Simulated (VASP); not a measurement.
# How U changes HoBi2IO4, part 2 of 3

Wanted: how far the results for HoBi2IO4 hang on the Hubbard correction. The start is a cell from a database of measured crystal structures.

VASP 6.6.1, plane waves and PAW; the level of theory is named at each step.

Still holding for the runs below: The cell holds one magnetic atom, so no antiferromagnetic order fits into it.

So far. Step 2 (Series over U, U 0, J 0): Energy at zero smearing: -53.18238 eV.

### 3. Series over U, U 2, J 0

This step: PBEsol, DFT+U (Ho f 2 eV), spin-polarised from a ferromagnetic start (one magnetic atom a cell); plane waves and PAW (Bi_d, Ho, I, O) (VASP 6.6.1).

The input, INCAR:

```
SYSTEM = HoBi2IO4
PREC = Normal
ENCUT = 480
EDIFF = 1E-06
NELM = 150
ISMEAR = 0
SIGMA = 0.05
LREAL = .FALSE.
ALGO = Normal
GGA = PS
NBANDS = 48
ISPIN = 2
MAGMOM = 0 0 4 0 0 0 0 0
LDAU = .TRUE.
LDAUTYPE = 2
LDAUL = -1 3 -1 -1
LDAUU = 0 2 0 0
LDAUJ = 0 0 0 0
LDAUPRINT = 1
LASPH = .TRUE.
LMAXMIX = 6
AMIX = 0.2
BMIX = 1E-04
AMIX_MAG = 0.8
BMIX_MAG = 1E-04
LORBIT = 11
LWAVE = .FALSE.
LCHARG = .FALSE.
KPAR = 2
NEDOS = 1200
```

The input, POSCAR:

```
HoBi2IO4
1.0
    3.8975000000      0.0000000000      0.0000000000
    0.0000000000      3.8975000000      0.0000000000
    0.0000000000      0.0000000000      9.5590000000
Bi Ho I O
2 1 1 4
Direct
    0.5000000000      0.5000000000      0.2584000000
    0.5000000000      0.5000000000      0.7416000000
    0.0000000000      0.0000000000      0.0000000000
    0.0000000000      0.0000000000      0.5000000000
    0.0000000000      0.5000000000      0.1420000000
    0.5000000000      0.0000000000      0.1420000000
    0.0000000000      0.5000000000      0.8580000000
    0.5000000000      0.0000000000      0.8580000000
```

The input, KPOINTS:

```
Automatic mesh
0
Gamma
5 5 2
0 0 0
```

PAW data sets: Bi_d, Ho, I and O (PBE family, release 64).

The run is started by

```
$ mpirun -np 2 vasp_std
```

Output:

```text
[banner, memory and clock lines left out]
running    2 mpi-ranks, on    1 nodes
 distrk:  each k-point on    1 cores,    2 groups
 distr:  one band on    1 cores,    1 groups

 POSCAR found type information on POSCAR BiHoI O
 POSCAR found :  4 types and       8 ions
 [... a notice as in an earlier step ...]

 LDA part: xc-table for (Slater+PW92), standard interpolation
 POSCAR, INCAR and KPOINTS ok, starting setup
 FFT: planning ... GRIDC
 FFT: planning ... GRID_SOFT
 FFT: planning ... GRID
 WAVECAR not read
 entering main loop
       N       E                     dE             d eps       ncg     rms          rms(c)
DAV:   1     0.919042850384E+03    0.91904E+03   -0.36049E+04  3512   0.655E+03
DAV:   2     0.120556078281E+03   -0.79849E+03   -0.76029E+03  3400   0.112E+03
DAV:   3    -0.434334749804E+02   -0.16399E+03   -0.15448E+03  3472   0.276E+02
[... 3 lines left out ...]
DAV:   7    -0.520564533549E+02   -0.60639E+00   -0.71228E+00  3320   0.201E+01    0.422E+01
DAV:   8    -0.518069052406E+02    0.24955E+00   -0.26032E+00  4344   0.559E+01    0.430E+01
DAV:   9    -0.509463853203E+02    0.86052E+00   -0.16048E+00  3832   0.471E+01    0.429E+01
DAV:  10    -0.484257295847E+02    0.25207E+01   -0.25280E+00  3880   0.640E+01    0.446E+01
DAV:  11    -0.488514742388E+02   -0.42574E+00   -0.17528E+01  3488   0.151E+02    0.318E+01
DAV:  12    -0.495412745512E+02   -0.68980E+00   -0.97221E-01  3640   0.560E+01    0.342E+01
DAV:  13    -0.508135043727E+02   -0.12722E+01   -0.35616E-01  4160   0.326E+01    0.423E+01
DAV:  14    -0.505589448672E+02    0.25456E+00   -0.17080E-01  3984   0.450E+00    0.426E+01
DAV:  15    -0.504336740752E+02    0.12527E+00   -0.23757E-02  4408   0.725E+00    0.453E+01
DAV:  16    -0.501973620354E+02    0.23631E+00   -0.10822E-02  4368   0.295E+00    0.476E+01
DAV:  17    -0.495395064272E+02    0.65786E+00   -0.12628E-02  3688   0.763E+00    0.527E+01
DAV:  18    -0.488609295521E+02    0.67858E+00   -0.19482E-02  3992   0.809E+00    0.584E+01
DAV:  19    -0.498052221133E+02   -0.94429E+00   -0.22178E-02  3760   0.909E+00    0.528E+01
DAV:  20    -0.508948410764E+02   -0.10896E+01   -0.60082E-02  3712   0.107E+01    0.451E+01
DAV:  21    -0.506748166746E+02    0.22002E+00   -0.15868E-02  4128   0.266E+00    0.467E+01
DAV:  22    -0.512672329972E+02   -0.59242E+00   -0.45606E-02  3552   0.198E+01    0.385E+01
DAV:  23    -0.512697768821E+02   -0.25439E-02   -0.14345E-02  3568   0.723E-01    0.382E+01
DAV:  24    -0.507798177615E+02    0.48996E+00   -0.26391E-02  3640   0.726E+00    0.431E+01
DAV:  25    -0.507154848546E+02    0.64333E-01   -0.87264E-03  3896   0.207E+00    0.440E+01
DAV:  26    -0.510525281930E+02   -0.33704E+00   -0.46526E-03  3648   0.367E+00    0.410E+01
DAV:  27    -0.517969430342E+02   -0.74441E+00   -0.38960E-02  3744   0.143E+01    0.347E+01
DAV:  28    -0.520415080280E+02   -0.24456E+00   -0.65472E-02  4096   0.147E+01    0.331E+01
DAV:  29    -0.520385528655E+02    0.29552E-02   -0.36575E-02  3624   0.136E+00    0.331E+01
DAV:  30    -0.522848455917E+02   -0.24629E+00   -0.38446E-02  3760   0.143E+01    0.285E+01
[...]
DAV:  73    -0.527779322006E+02    0.21630E-04   -0.11139E-04  4368   0.119E-01    0.127E+00
DAV:  74    -0.527779287057E+02    0.34950E-05   -0.10170E-05  3256   0.237E-02    0.129E+00
DAV:  75    -0.527778432880E+02    0.85418E-04   -0.14699E-05  3160   0.176E-01    0.105E+00
DAV:  76    -0.527777689691E+02    0.74319E-04   -0.14415E-04  3952   0.779E-01    0.116E+00
DAV:  77    -0.527777974069E+02   -0.28438E-04   -0.96147E-05  3568   0.493E-02    0.118E+00
DAV:  78    -0.527778100464E+02   -0.12640E-04   -0.89803E-06  2832   0.128E-01    0.125E+00
DAV:  79    -0.527778995282E+02   -0.89482E-04   -0.52862E-04  3520   0.812E-01    0.149E+00
DAV:  80    -0.527780566309E+02   -0.15710E-03   -0.29318E-04  4264   0.377E-01    0.191E+00
DAV:  81    -0.527781943847E+02   -0.13775E-03   -0.39203E-04  3696   0.230E-01    0.229E+00
DAV:  82    -0.527782328046E+02   -0.38420E-04   -0.69445E-05  4224   0.108E-01    0.232E+00
DAV:  83    -0.527782252464E+02    0.75582E-05   -0.21547E-05  3448   0.277E-02    0.238E+00
DAV:  84    -0.527782247511E+02    0.49531E-06   -0.59034E-07  1744   0.487E-03
   1 F= -.52778225E+02 E0= -.52778225E+02  d E =-.607899E-12  mag=     4.0002
```

The job ended after 7.4 min (2 MPI ranks of Intel Xeon Platinum 8375C at 2.90GHz (Ice Lake), shared host; peak memory 0.59 GiB).

From OUTCAR (step 3):

```text
The static configuration has the point symmetry D_4h.

 Found     12 irreducible k-points:

   NELECT =      82.0000    total number of electrons

atom =   3  type =  2  l = 3

 onsite density matrix

spin component  1

  0.9951 -0.0000 -0.0004  0.0000 -0.0000 -0.0000 -0.0000
 -0.0000  0.9945 -0.0000 -0.0000  0.0000  0.0000 -0.0000
 -0.0004 -0.0000  0.9971 -0.0000  0.0000  0.0000  0.0000
  0.0000 -0.0000 -0.0000  0.9971 -0.0000 -0.0000  0.0000
 -0.0000  0.0000  0.0000 -0.0000  0.9971  0.0000  0.0004
 -0.0000  0.0000  0.0000 -0.0000  0.0000  1.0060 -0.0000
 -0.0000 -0.0000  0.0000  0.0000  0.0004 -0.0000  0.9951

spin component  2

  0.3858  0.0000 -0.4771  0.0000 -0.0000 -0.0000 -0.0000
  0.0000  0.0074  0.0000 -0.0000  0.0000  0.0000  0.0000
 -0.4771  0.0000  0.6186  0.0000  0.0000 -0.0000 -0.0000
  0.0000 -0.0000  0.0000  0.0247 -0.0000 -0.0000 -0.0000
 -0.0000  0.0000  0.0000 -0.0000  0.6186  0.0000  0.4771
 -0.0000  0.0000 -0.0000 -0.0000  0.0000  1.0025 -0.0000
 -0.0000  0.0000 -0.0000 -0.0000  0.4771 -0.0000  0.3858

 occupancies and eigenvectors

  o =  0.0074  v =  0.0000  0.0000  0.0000  0.0000  0.0000  0.0000  0.0000  0.0000  1.0000 -0.0000 -0.0000  0.0000  0.0000 -0.0000      0.0000  0.0000  0.0000  0.0000  0.0000  0.0000  0.0000  0.0000  0.0000  0.0000  0.0000  0.0000  0.0000  0.0000
  o =  0.0110  v =  0.0000  0.0000  0.0000  0.0000  0.0000  0.0000  0.0000  0.0000  0.0000  0.0000 -0.0000 -0.6177 -0.0000  0.7865      0.0000  0.0000  0.0000  0.0000  0.0000  0.0000  0.0000  0.0000  0.0000  0.0000  0.0000  0.0000  0.0000  0.0000
  o =  0.0110  v =  0.0000  0.0000  0.0000  0.0000  0.0000  0.0000  0.0000 -0.7865  0.0000 -0.6177  0.0000 -0.0000 -0.0000 -0.0000      0.0000  0.0000  0.0000  0.0000  0.0000  0.0000  0.0000  0.0000  0.0000  0.0000  0.0000  0.0000  0.0000  0.0000
  o =  0.0247  v =  0.0000  0.0000  0.0000  0.0000  0.0000  0.0000  0.0000  0.0000 -0.0000 -0.0000 -1.0000  0.0000 -0.0000 -0.0000      0.0000  0.0000  0.0000  0.0000  0.0000  0.0000  0.0000  0.0000  0.0000  0.0000  0.0000  0.0000  0.0000  0.0000
  o =  0.9933  v =  0.0000  0.0000  0.0000  0.0000  0.0000  0.0000  0.0000  0.0000  0.0000  0.0000  0.0000 -0.7865  0.0000 -0.6177      0.0000  0.0000  0.0000  0.0000  0.0000  0.0000  0.0000  0.0000  0.0000  0.0000  0.0000  0.0000  0.0000  0.0000
  o =  0.9933  v =  0.0000  0.0000  0.0000  0.0000  0.0000  0.0000  0.0000 -0.6177  0.0000  0.7865 -0.0000  0.0000  0.0000  0.0000      0.0000  0.0000  0.0000  0.0000  0.0000  0.0000  0.0000  0.0000  0.0000  0.0000  0.0000  0.0000  0.0000  0.0000
  o =  0.9945  v =  0.0000 -1.0000  0.0000  0.0000 -0.0000 -0.0000  0.0000  0.0000  0.0000  0.0000  0.0000  0.0000  0.0000  0.0000      0.0000  0.0000  0.0000  0.0000  0.0000  0.0000  0.0000  0.0000  0.0000  0.0000  0.0000  0.0000  0.0000  0.0000
  o =  0.9950  v =  0.9797  0.0000  0.2006 -0.0000  0.0001  0.0000 -0.0003  0.0000  0.0000  0.0000  0.0000  0.0000  0.0000  0.0000      0.0000  0.0000  0.0000  0.0000  0.0000  0.0000  0.0000  0.0000  0.0000  0.0000  0.0000  0.0000  0.0000  0.0000
  o =  0.9950  v =  0.0003  0.0000  0.0001  0.0000 -0.2006 -0.0000  0.9797  0.0000  0.0000  0.0000  0.0000  0.0000  0.0000  0.0000      0.0000  0.0000  0.0000  0.0000  0.0000  0.0000  0.0000  0.0000  0.0000  0.0000  0.0000  0.0000  0.0000  0.0000
  o =  0.9971  v =  0.0000 -0.0000 -0.0000 -1.0000 -0.0000 -0.0000 -0.0000  0.0000  0.0000  0.0000  0.0000  0.0000  0.0000  0.0000      0.0000  0.0000  0.0000  0.0000  0.0000  0.0000  0.0000  0.0000  0.0000  0.0000  0.0000  0.0000  0.0000  0.0000
  o =  0.9972  v =  0.0001 -0.0000 -0.0007 -0.0000  0.9797 -0.0000  0.2006  0.0000  0.0000  0.0000  0.0000  0.0000  0.0000  0.0000      0.0000  0.0000  0.0000  0.0000  0.0000  0.0000  0.0000  0.0000  0.0000  0.0000  0.0000  0.0000  0.0000  0.0000
  o =  0.9972  v =  0.2006 -0.0000 -0.9797  0.0000 -0.0007  0.0000 -0.0001  0.0000  0.0000  0.0000  0.0000  0.0000  0.0000  0.0000      0.0000  0.0000  0.0000  0.0000  0.0000  0.0000  0.0000  0.0000  0.0000  0.0000  0.0000  0.0000  0.0000  0.0000
  o =  1.0025  v =  0.0000  0.0000  0.0000  0.0000  0.0000  0.0000  0.0000  0.0000 -0.0000 -0.0000 -0.0000  0.0000  1.0000  0.0000      0.0000  0.0000  0.0000  0.0000  0.0000  0.0000  0.0000  0.0000  0.0000  0.0000  0.0000  0.0000  0.0000  0.0000
  o =  1.0060  v = -0.0000 -0.0000  0.0000 -0.0000  0.0000  1.0000  0.0000  0.0000  0.0000  0.0000  0.0000  0.0000  0.0000  0.0000      0.0000  0.0000  0.0000  0.0000  0.0000  0.0000  0.0000  0.0000  0.0000  0.0000  0.0000  0.0000  0.0000  0.0000

 E-fermi :   5.1867

 spin component 1
 k-point     1 :       0.0000    0.0000    0.0000
  band No.  band energies     occupation
    ...
     39       4.0084      1.00000
     40       4.0084      1.00000
     41       4.3181      1.00000
     42       4.3181      1.00000
     43       4.3801      1.00000
     44       6.2271      0.00000
     45       8.3558      0.00000
     46       9.6934      0.00000
     47       9.6934      0.00000
     48       9.8212      0.00000

 k-point     2 :       0.2000    0.0000    0.0000
  band No.  band energies     occupation
    ...
     39       3.7350      1.00000
     40       3.7724      1.00000
     41       3.9758      1.00000
     42       4.4681      1.00000
     43       4.5008      1.00000
     44       7.6141      0.00000
     45       8.0262      0.00000
     46       9.1587      0.00000
     47       9.9642      0.00000
     48      10.2448      0.00000

 k-point     3 :       0.4000    0.0000    0.0000
  band No.  band energies     occupation
    ...
     39       3.4046      1.00000
     40       3.7255      1.00000
     41       4.2211      1.00000
     42       4.3077      1.00000
     43       4.7537      1.00000
     44       7.8519      0.00000
     45       8.9427      0.00000
     46       9.3559      0.00000
     47       9.6628      0.00000
     48      10.4778      0.00000

 k-point     4 :       0.2000    0.2000    0.0000
  band No.  band energies     occupation
    ...
     39       3.4913      1.00000
     40       3.9844      1.00000
     41       3.9923      1.00000
     42       4.2493      1.00000
     43       4.2518      1.00000
     44       7.8679      0.00000
     45       8.4839      0.00000
     46       8.9941      0.00000
     47       9.1317      0.00000
     48      10.1703      0.00000

  Total       -0.4657494     -0.4657494     -0.5747563      0.0000000      0.0000000      0.0000000
  in kB       -5.1389942     -5.1389942     -6.3417570      0.0000000      0.0000000      0.0000000
  external PRESSURE =      -5.5399152 kB  Pullay stress =       0.0000000 kB

 POSITION                                       TOTAL-FORCE (eV/Angst)
 -----------------------------------------------------------------------------------
      1.94875      1.94875      2.47005         0.000000      0.000000     -0.169071
      1.94875      1.94875      7.08895         0.000000      0.000000      0.169071
      0.00000      0.00000      0.00000         0.000000     -0.000000     -0.000000
      0.00000      0.00000      4.77950         0.000000     -0.000000     -0.000000
      0.00000      1.94875      1.35738         0.000000     -0.000000      0.169373
      1.94875      0.00000      1.35738        -0.000000     -0.000000      0.169373
      0.00000      1.94875      8.20162         0.000000     -0.000000     -0.169373
      1.94875      0.00000      8.20162         0.000000     -0.000000     -0.169373
 -----------------------------------------------------------------------------------
    total drift:                                0.000000     -0.000000      0.000000

  FREE ENERGIE OF THE ION-ELECTRON SYSTEM (eV)
  ---------------------------------------------------
  free  energy   TOTEN  =       -52.7782247511 eV

  energy  without entropy=      -52.7782247511  energy(sigma->0) =      -52.77822475

 total charge
# of ion       s       p       d       f       tot
--------------------------------------------------
    1        1.591   0.963  10.032   0.000  12.586
    2        1.591   0.963  10.032   0.000  12.586
    3        2.060   5.780   0.454  10.015  18.308
    4        1.507   2.791   0.013   0.000   4.311
    5        1.570   3.431   0.000   0.000   5.002
    6        1.570   3.431   0.000   0.000   5.002
    7        1.570   3.431   0.000   0.000   5.002
    8        1.570   3.431   0.000   0.000   5.002
--------------------------------------------------
tot         13.031  24.223  20.530  10.015  67.799

 magnetization (x)
# of ion       s       p       d       f       tot
--------------------------------------------------
    1        0.000   0.002  -0.000   0.000   0.003
    2        0.000   0.002  -0.000   0.000   0.003
    3        0.002  -0.029   0.016   3.937   3.926
    4        0.000   0.001   0.000   0.000   0.001
    5       -0.001   0.000   0.000   0.000  -0.000
    6       -0.001   0.000   0.000   0.000  -0.000
    7       -0.001   0.000   0.000   0.000  -0.000
    8       -0.001   0.000   0.000   0.000  -0.000
--------------------------------------------------
tot          0.000  -0.023   0.016   3.937   3.930

[... 8 parts as in an earlier step ...]

[... 9 further parts left out ...]
```

DFT+U on an f shell has many metastable occupations, and no search among them was made.

Numbers from this step:

```
electronic cycles              : 84
free energy (TOTEN)            : -52.7782 eV
Fermi energy                   : 5.187 eV
gap on the k-mesh              : 1.272 eV
least direct gap on the k-mesh : 1.605 eV
```

Spin moment in the PAW sphere by atom:

| atom | spin moment in the PAW sphere (μB) |
| --- | --- |
| Bi1 | 0.00 |
| Bi2 | 0.00 |
| Ho3 | 3.93 |
| I4 | 0.00 |
| O5 | 0.00 |
| O6 | 0.00 |
| O7 | 0.00 |
| O8 | 0.00 |

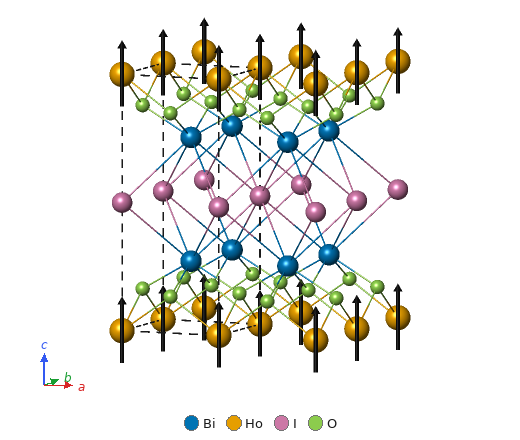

Spin moment in the PAW sphere as arrows, the longest 3.93 μB. Up and down stand for the sign. Arrows give size and sign along the axis of quantisation, drawn up and down the page. 2×2×1 cells are drawn. Some periodic images of atoms are drawn too.

Force by atom:

| atom | x (eV/Å) | y (eV/Å) | z (eV/Å) | size |
| --- | --- | --- | --- | --- |
| Bi1 | 0.000 | 0.000 | -0.169 | 0.169 |
| Bi2 | 0.000 | 0.000 | 0.169 | 0.169 |
| Ho3 | 0.000 | 0.000 | 0.000 | 0.000 |
| I4 | 0.000 | 0.000 | 0.000 | 0.000 |
| O5 | 0.000 | 0.000 | 0.169 | 0.169 |
| O6 | 0.000 | 0.000 | 0.169 | 0.169 |
| O7 | 0.000 | 0.000 | -0.169 | 0.169 |
| O8 | 0.000 | 0.000 | -0.169 | 0.169 |

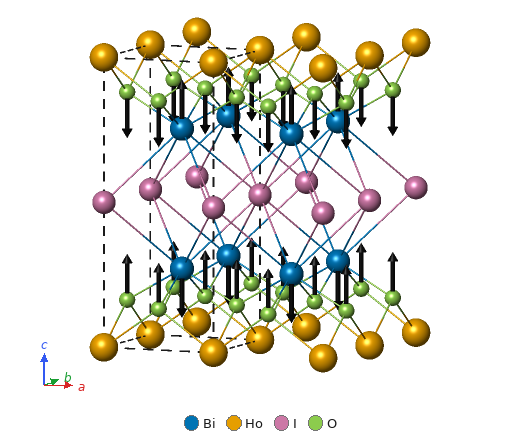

Force as arrows, the longest 0.169 eV/Å. 2×2×1 cells are drawn. Some periodic images of atoms are drawn too.

Energy at zero smearing: -52.77822 eV.

### 4. Series over U, U 3, J 0

This step: PBEsol, DFT+U (Ho f 3 eV), spin-polarised from a ferromagnetic start (one magnetic atom a cell); plane waves and PAW (Bi_d, Ho, I, O) (VASP 6.6.1).

Changes to INCAR since step 3:

```diff
@@ -16,3 +16,3 @@
 LDAUL = -1 3 -1 -1
-LDAUU = 0 2 0 0
+LDAUU = 0 3 0 0
 LDAUJ = 0 0 0 0
```

POSCAR is that of step 3.

KPOINTS is that of step 3.

The run is started by

```
$ mpirun -np 2 vasp_std
```

Output:

```text
[... set-up lines as in an earlier step ...]
 entering main loop
       N       E                     dE             d eps       ncg     rms          rms(c)
DAV:   1     0.924361200843E+03    0.92436E+03   -0.35979E+04  3496   0.658E+03
DAV:   2     0.120727113077E+03   -0.80363E+03   -0.76951E+03  3432   0.112E+03
DAV:   3    -0.430269117951E+02   -0.16375E+03   -0.15503E+03  3544   0.277E+02
DAV:   4    -0.555276324783E+02   -0.12501E+02   -0.12336E+02  3296   0.752E+01
[...]
DAV: 101    -0.527391998278E+02    0.20919E-05   -0.30932E-05  3528   0.369E-01    0.184E-01
DAV: 102    -0.527392009783E+02   -0.11506E-05   -0.14093E-05  3216   0.171E-02    0.171E-01
DAV: 103    -0.527391999934E+02    0.98494E-06   -0.47381E-07  1528   0.686E-02
   1 F= -.52739200E+02 E0= -.52739200E+02  d E =-.217090E-14  mag=     4.0000
```

Run time: 7.5 min. Hardware: 2 MPI ranks; peak memory 0.59 GiB.

From OUTCAR (step 4):

```text
  Total       -0.5333566     -0.5333566     -0.8056155      0.0000000      0.0000000      0.0000000
  in kB       -5.8849605     -5.8849605     -8.8890165      0.0000000      0.0000000      0.0000000
  external PRESSURE =      -6.8863125 kB  Pullay stress =       0.0000000 kB

 POSITION                                       TOTAL-FORCE (eV/Angst)
 -----------------------------------------------------------------------------------
      1.94875      1.94875      2.47005         0.000000     -0.000000     -0.133579
      1.94875      1.94875      7.08895        -0.000000     -0.000000      0.133579
      0.00000      0.00000      0.00000        -0.000000     -0.000000      0.000000
      0.00000      0.00000      4.77950        -0.000000     -0.000000      0.000000
      0.00000      1.94875      1.35738        -0.000000      0.000000      0.121918
      1.94875      0.00000      1.35738         0.000000      0.000000      0.121918
      0.00000      1.94875      8.20162         0.000000      0.000000     -0.121918
      1.94875      0.00000      8.20162        -0.000000     -0.000000     -0.121918
 -----------------------------------------------------------------------------------
    total drift:                                0.000000     -0.000000      0.000000

  FREE ENERGIE OF THE ION-ELECTRON SYSTEM (eV)
  ---------------------------------------------------
  free  energy   TOTEN  =       -52.7391999934 eV

  energy  without entropy=      -52.7391999934  energy(sigma->0) =      -52.73919999

 magnetization (x)
# of ion       s       p       d       f       tot
--------------------------------------------------
    1        0.000   0.002  -0.000   0.000   0.002
    2        0.000   0.002  -0.000   0.000   0.002
    3        0.002  -0.029   0.016   3.946   3.935
    4        0.000   0.000   0.000   0.000   0.000
    5       -0.001  -0.001   0.000   0.000  -0.002
    6       -0.001  -0.001   0.000   0.000  -0.002
    7       -0.001  -0.001   0.000   0.000  -0.002
    8       -0.001  -0.001   0.000   0.000  -0.002
--------------------------------------------------
tot          0.000  -0.030   0.016   3.946   3.932

[... 2 parts as in an earlier step ...]

[... 1 further part left out ...]
[key lines of the parts left out:]
E-fermi :   5.0449
```

Energy at zero smearing: -52.73920 eV.

The run ends at a pressure of -0.69 GPa, with forces up to 0.13 eV/Å.

### Rerun: the electronic cycle stopped too early

The electronic cycle of the single point in step 3 ended like this:

```text
DAV:  82    -0.527782328046E+02   -0.38420E-04   -0.69445E-05  4224   0.108E-01    0.232E+00
DAV:  83    -0.527782252464E+02    0.75582E-05   -0.21547E-05  3448   0.277E-02    0.238E+00
DAV:  84    -0.527782247511E+02    0.49531E-06   -0.59034E-07  1744   0.487E-03
```

It met EDIFF = 1e-06 eV while the density's residual, rms(c) in the last column, was still 0.24. EDIFF only tests the change in energy from one step to the next, and that can pause while the density is still moving.

The rerun has a tighter EDIFF. Changes to INCAR:

```diff
-EDIFF = 1E-06
+EDIFF = 1E-09
-NELM = 150
+NELM = 300
-KPAR = 2
+KPAR = 4
```

KPAR shares the k points among the ranks. Started by `mpirun -np 4 vasp_std`, it ends with:

```text
DAV:  96    -0.527775235800E+02    0.28851E-07   -0.29501E-08  3928   0.551E-03    0.179E-02
DAV:  97    -0.527775235608E+02    0.19243E-07   -0.14124E-08  3616   0.308E-03    0.203E-02
DAV:  98    -0.527775235613E+02   -0.50386E-09   -0.96491E-09  3136   0.109E-03
   1 F= -.52777524E+02 E0= -.52777524E+02  d E =-.191773E-11  mag=     4.0000
```

The runs of the test:

| run | EDIFF (eV) | last rms(c) | energy (eV) | gap (eV) | direct gap (eV) | largest force (eV/Å) | wall time |
| --- | --- | --- | --- | --- | --- | --- | --- |
| first run | 1e-06 | 2.4e-01 | -52.7782 | 1.272 | 1.605 | 0.169 | 7.4 min |
| the same again | 1e-06 | 3.3e-02 | -52.7775 | 1.296 | 1.560 | 0.144 | 3.8 min |
| test | 1e-08 | 2.1e-03 | -52.7775 | 1.297 | 1.559 | 0.144 | 4.6 min |
| rerun | 1e-09 | 2.0e-03 | -52.7775 | 1.298 | 1.559 | 0.144 | 4.5 min |

The last step of the series changes these results by at most 0.001 eV and 0.001 eV/Å, which is about how well the rerun is converged in this setting. The first run was on 2 MPI ranks of Intel Xeon Platinum 8375C at 2.90GHz (Ice Lake), shared host. The new runs used another build of VASP 6.6.1, on 4 MPI ranks of AMD EPYC (Zen 4) in a virtual machine, shared host.

The direct gap goes from 1.605 to 1.559 eV (-2.9 %) and the largest force goes from 0.169 to 0.144 eV/Å (-14.7 %). Single force components change by up to 0.039 eV/Å. These values supersede the first ones. Other numbers and conclusions above still rest on the first settings, and may be off too.

(Part 2 of 3 ends here.)

[Lines on the potential files, build, host, timing and source positions are cut from VASP's logs without a mark.]

[Logs are printed without paths, hosts, clocks, repeated set-up lines and the standing remarks that a program may print on its own settings, such as how far it seeks lower states.]

[Hosts, paths, dates, database ids (printed as entryN), source tags and the programs' standing remarks are cut or masked in the printed files.]

[Runs that stopped without an error message from VASP are left out.]

[In band tables of VASP the shares of atoms and orbitals are scaled to a sum of 1 inside the atoms' spheres.]
